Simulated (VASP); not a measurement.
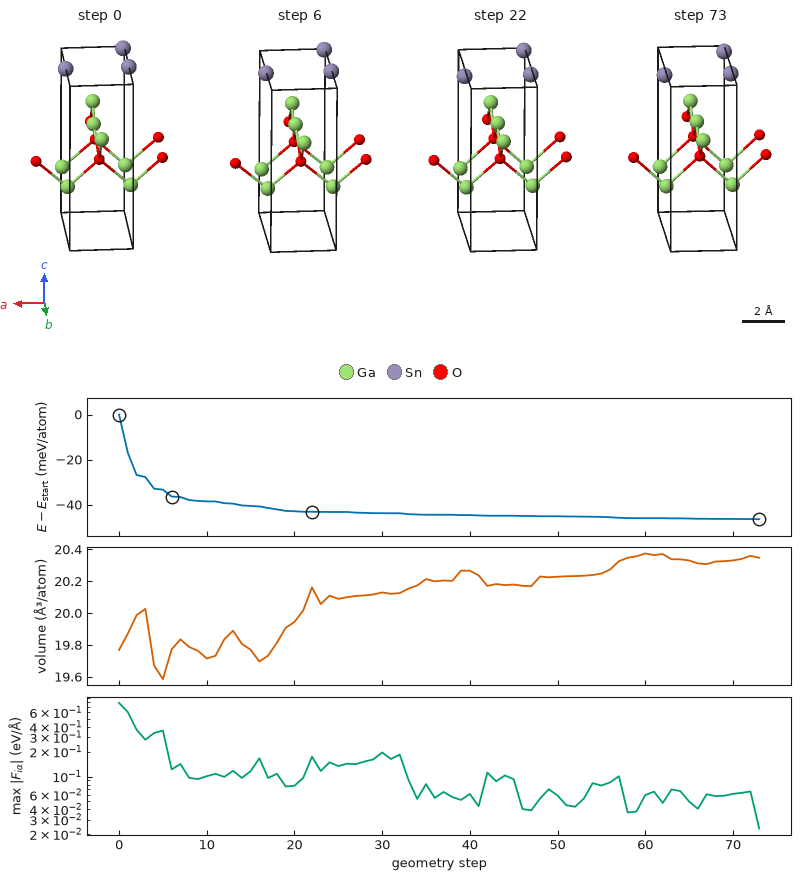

Frames of a relaxation of a crystal of Ga$_{2}$SnO (a generated structure, set up in P1), marked on the history of the run. The picture is a ball-and-stick view of the cell of the calculation, seen from a free direction.

The run lets cell and atoms move.

These are results of Kohn-Sham DFT of a periodic cell, PBE, VASP PAW PBE potentials, recommended in VASP 6.6.1, not measurements.

The input:
```
PREC     = Normal         # precision mode
ENCUT    = 520            # plane-wave cutoff, eV
EDIFF    = 1E-5           # SCF threshold, eV
ISMEAR   = 0              # smearing method
SIGMA    = 0.15           # smearing width, eV
LREAL    = Auto         
LASPH    = True           # aspherical terms in the spheres
NELM     = 80             # most SCF steps
ALGO     = Fast           # electronic algorithm
ISIF     = 3              # what is computed and relaxed
LWAVE    = False          # write WAVECAR
LCHARG   = False          # write CHGCAR
GGA      = PE             # functional
IBRION   = 2              # ionic algorithm
NSW      = 110            # ionic steps
EDIFFG   = -0.03          # ionic threshold
ISYM     = 0            
KPAR     = 4
```

Run as
```bash
cat potpaw_PBE.64/Ga_d/POTCAR potpaw_PBE.64/Sn_d/POTCAR potpaw_PBE.64/O/POTCAR > POTCAR
mpirun -np 4 vasp_std > vasp.out
```

### What happens along the run?

After 73 geometry steps the energy has fallen by 46.4 meV per atom. The largest force component goes from 0.78 to 0.023 eV/Å. Pressure: 0.30 GPa at the start and 0.10 GPa at the end. A Sn atom moves most relative to the cell: 0.34 Å along [0 −1 −3]. Largest moves by element: Sn 0.34 Å, O 0.27 Å, Ga 0.21 Å. The drawn cell changes as follows: a 3.093 → 3.226 Å (+4.3 %), b 6.113 → 6.035 Å (−1.3 %), c 8.385 → 8.364 Å (−0.2 %), α 89.6° → 91.4°, β 89.2° → 89.5°, γ 86.0° → 89.8°; the volume changes by +2.9 %. Among the contacts that change: Ga–O 1.964 → 2.198 Å, Ga–O 2.161 → 1.973 Å, Ga–O 2.174 → 1.989 Å, Ga–O 2.061 → 2.201 Å. Among the angles between lasting bonds that change: Ga–O–Ga 100.2° → 114.3°, O–Ga–O 85.1° → 98.1°, Ga–O–Ga 91.4° → 99.3°. The space group stays P1 (No. 1). From step 0 to 6: an O atom moves most (0.17 Å), energy −36.4 meV per atom. From step 6 to 22: a Sn atom moves most (0.25 Å), volume +2.0 %, energy −6.7 meV per atom. From step 22 to 73: a Sn atom moves most (0.16 Å), volume +0.9 %, energy −3.3 meV per atom.

```csv
step,"E − E(0), meV/atom","largest force component, eV/Å","pressure, GPa","volume, Å³/atom"
0,0.00,0.7831,0.30,19.769
1,-16.97,0.6054,-0.44,19.871
2,-26.79,0.3707,-0.94,19.987
3,-27.72,0.2796,-0.82,20.027
4,-32.90,0.3374,0.47,19.671
5,-33.31,0.3619,0.78,19.586
6,-36.36,0.1220,-0.08,19.772
7,-36.57,0.1418,-0.22,19.835
8,-37.91,0.0962,-0.31,19.787
9,-38.29,0.0932,-0.17,19.763
10,-38.51,0.1010,0.01,19.715
13,-39.51,0.1173,-0.43,19.890
17,-41.42,0.0960,0.40,19.733
20,-42.88,0.0772,-0.08,19.944
23,-43.17,0.1167,-0.14,20.057
27,-43.50,0.1414,-0.20,20.108
30,-43.75,0.1961,0.15,20.130
33,-44.16,0.0911,0.27,20.154
37,-44.43,0.0649,0.04,20.205
40,-44.58,0.0615,-0.16,20.266
43,-44.86,0.0876,0.05,20.183
46,-44.97,0.0404,0.04,20.172
50,-45.09,0.0588,-0.11,20.229
53,-45.26,0.0540,-0.02,20.235
56,-45.54,0.0849,0.21,20.274
60,-45.96,0.0595,-0.25,20.375
63,-46.03,0.0697,0.06,20.338
66,-46.21,0.0406,-0.15,20.312
70,-46.29,0.0616,-0.03,20.331
73,-46.41,0.0234,0.10,20.348
```

Limits of the set-up: layers or molecules are held without a dispersion correction, so any spacing between them is unreliable.

Cost: the PBE cell relaxation behind this (8 atoms in its input) took 32 min (wall time) on 4 MPI ranks of Intel Xeon Platinum 8488C (Sapphire Rapids). The host was shared, so the time is rough.

A closer look at the VASP input:

There is a warning in the output of the VASP run above:

```
You have a (more or less) 'small supercell' and for smaller cells
it is recommended to use the reciprocal-space projection scheme!
The real-space optimization is not efficient for small cells and it
is also less accurate ...
Therefore, set LREAL=.FALSE. in the INCAR file.
```

LREAL = Auto evaluates the projectors on a real-space grid. That approximation is meant to save time in large cells, and LREAL = .FALSE. avoids its error.

So the calculation was run again with this line in the INCAR, and nothing else changed:

```
LREAL = .FALSE.
```

The warning no longer appears.

|  | first run | second run |
| --- | --- | --- |
| relaxed volume per atom (Å³) | 20.35 | 20.46 |
| relaxed length of the first cell vector (Å) | 3.226 | 3.229 |
| relaxed length of the second cell vector (Å) | 6.035 | 6.038 |

The relaxed cell differs a little between the runs, which may also reflect where each relaxation stopped. The table's cell vectors are those of the input file, which needn't be the axes named or drawn above.

Both runs used VASP 6.6.1, the later one in a build with local bug fixes that don't change this comparison. The second took 84 min on one core of an Intel Xeon 6975P-C, on a shared host.
